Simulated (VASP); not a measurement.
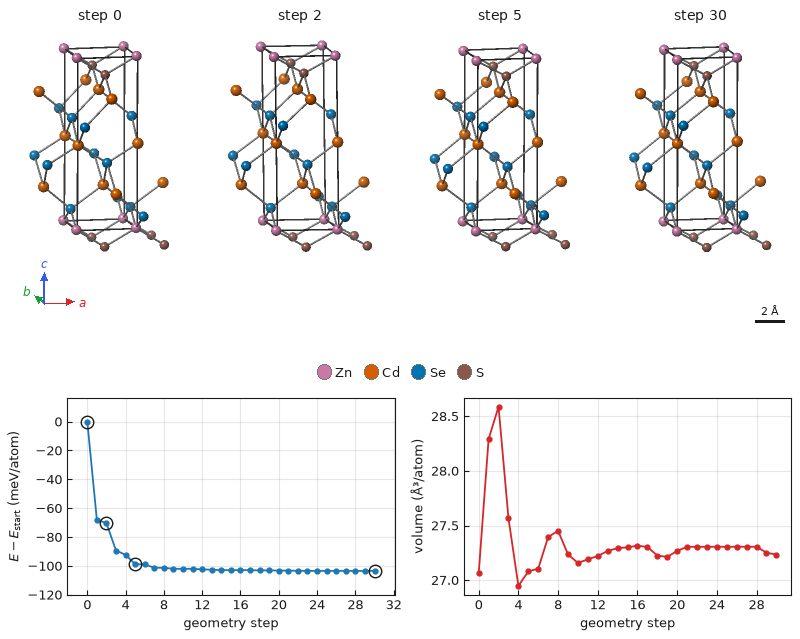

Frames of a relaxation of crystalline ZnCd3Se3S (a generated structure, set up in P1), marked on the history of the run. Style: ball-and-stick. Shown: the cell of the calculation, slightly off an axis.

The run lets cell and atoms move.

All numbers below come from VASP, Kohn-Sham DFT of a periodic cell, PBE, VASP PAW PBE potentials, recommended.

Input file:
```
PREC = Normal
ENCUT = 520
EDIFF = 1E-5
ISMEAR = 0
SIGMA = 0.05
LREAL = Auto
LASPH = T
NELM = 80
ALGO = Fast
ISIF = 3
LWAVE = F
LCHARG = F
GGA = PE
IBRION = 2
NSW = 110
EDIFFG = -0.03
ISYM = 0
```

Command:
```bash
cat potpaw_PBE.64/Zn/POTCAR potpaw_PBE.64/Cd/POTCAR potpaw_PBE.64/Se/POTCAR potpaw_PBE.64/S/POTCAR > POTCAR
mpirun -np 1 vasp_std > vasp.out
```

Describe the path.

Answer. After 30 geometry steps the energy has fallen by 103 meV per atom. The largest force component goes from 2.3 to 0.014 eV/Å. Pressure: 1.84 GPa at the start and 0.10 GPa at the end. The atom that moves furthest relative to the cell is a Se atom (0.21 Å along [−3 −1 2]). By element the largest moves are Se 0.21 Å, Cd 0.20 Å, S 0.16 Å, Zn 0.12 Å. The drawn cell changes as follows: a 4.231 → 4.238 Å (+0.2 %), b 4.231 → 4.265 Å (+0.8 %), c 12.097 → 12.053 Å (−0.4 %), α 90.8° → 90.0°, γ 89.9° → 90.0°; the volume changes by +0.6 %. Among the contacts that change: Cd–Se 3.054 → 2.670 Å, Cd–Se 2.447 → 2.667 Å, Se–Zn 2.318 → 2.513 Å, Cd–Se 2.864 → 2.671 Å. Bond angles that change, for instance: Se–Cd–Se 116.2° → 105.1°, Cd–Se–Cd 116.2° → 105.1°, Se–Cd–Se 94.3° → 105.4°. The space group stays P1 (No. 1). From step 0 to 2: a Se atom moves most (0.15 Å), volume +5.6 %, energy −70.4 meV per atom. From step 2 to 5: a Se atom moves most (0.12 Å), volume −5.3 %, energy −28.4 meV per atom. From step 5 to 30: a Cd atom moves most (0.09 Å), volume +0.6 %, energy −4.7 meV per atom.

```csv
step,"E − E(0), meV/atom","largest force component, eV/Å","pressure, GPa","volume, Å³/atom"
0,0.00,2.3440,1.84,27.062
1,-67.93,0.7848,-1.22,28.292
2,-70.36,0.4915,-1.68,28.588
3,-89.32,0.5275,-0.31,27.567
4,-92.31,0.5425,0.73,26.948
5,-98.78,0.2918,0.37,27.080
6,-98.98,0.2844,0.34,27.105
7,-101.22,0.1742,-0.26,27.395
8,-101.30,0.1435,-0.34,27.452
9,-101.99,0.0895,0.00,27.236
10,-102.00,0.1115,0.22,27.157
11,-102.01,0.1033,0.14,27.191
12,-102.39,0.0843,0.08,27.221
13,-102.63,0.0802,0.00,27.267
14,-102.91,0.0573,-0.04,27.293
15,-102.94,0.0546,-0.04,27.301
16,-102.91,0.0690,-0.06,27.316
17,-102.94,0.0594,-0.07,27.304
18,-103.09,0.0503,0.11,27.226
19,-103.10,0.0547,0.15,27.213
21,-103.25,0.0510,-0.06,27.305
22,-103.37,0.0356,-0.05,27.305
23,-103.40,0.0446,-0.07,27.306
24,-103.42,0.0580,-0.04,27.306
25,-103.42,0.0528,-0.07,27.306
26,-103.43,0.0567,-0.05,27.306
27,-103.43,0.0540,-0.06,27.306
28,-103.43,0.0559,-0.05,27.306
29,-103.47,0.0286,0.03,27.252
30,-103.47,0.0142,0.10,27.233
```

Time and hardware: the PBE cell relaxation behind this (8 atoms in its input) took 16 min on one MPI rank of Intel Xeon Platinum 8488C (Sapphire Rapids). The host was shared, so the time is rough.

Checking the settings:

The output of the VASP run above holds a warning:

```
You have a (more or less) 'small supercell' and for smaller cells
it is recommended to use the reciprocal-space projection scheme!
The real-space optimization is not efficient for small cells and it
is also less accurate ...
Therefore, set LREAL=.FALSE. in the INCAR file.
```

LREAL = Auto evaluates the projectors on a real-space grid. That approximation is meant to save time in large cells, and LREAL = .FALSE. avoids its error.

So the calculation was run again with this line in the INCAR, and nothing else changed:

```
LREAL = .FALSE.
```

The warning no longer appears.

|  | first run | second run |
| --- | --- | --- |
| relaxed volume per atom (Å³) | 27.23 | 27.28 |
| relaxed length of the first cell vector (Å) | 4.238 | 4.240 |
| relaxed length of the second cell vector (Å) | 4.265 | 4.272 |
| relaxed length of the third cell vector (Å) | 12.053 | 12.046 |

Here the values hardly move, which could only be known by checking. The table's cell vectors are those of the input file, which needn't be the axes named or drawn above.

Both runs used VASP 6.6.1, the later one in a build with local bug fixes. The second took 20 min on one core of an Intel Xeon Platinum 8375C, on a shared host.
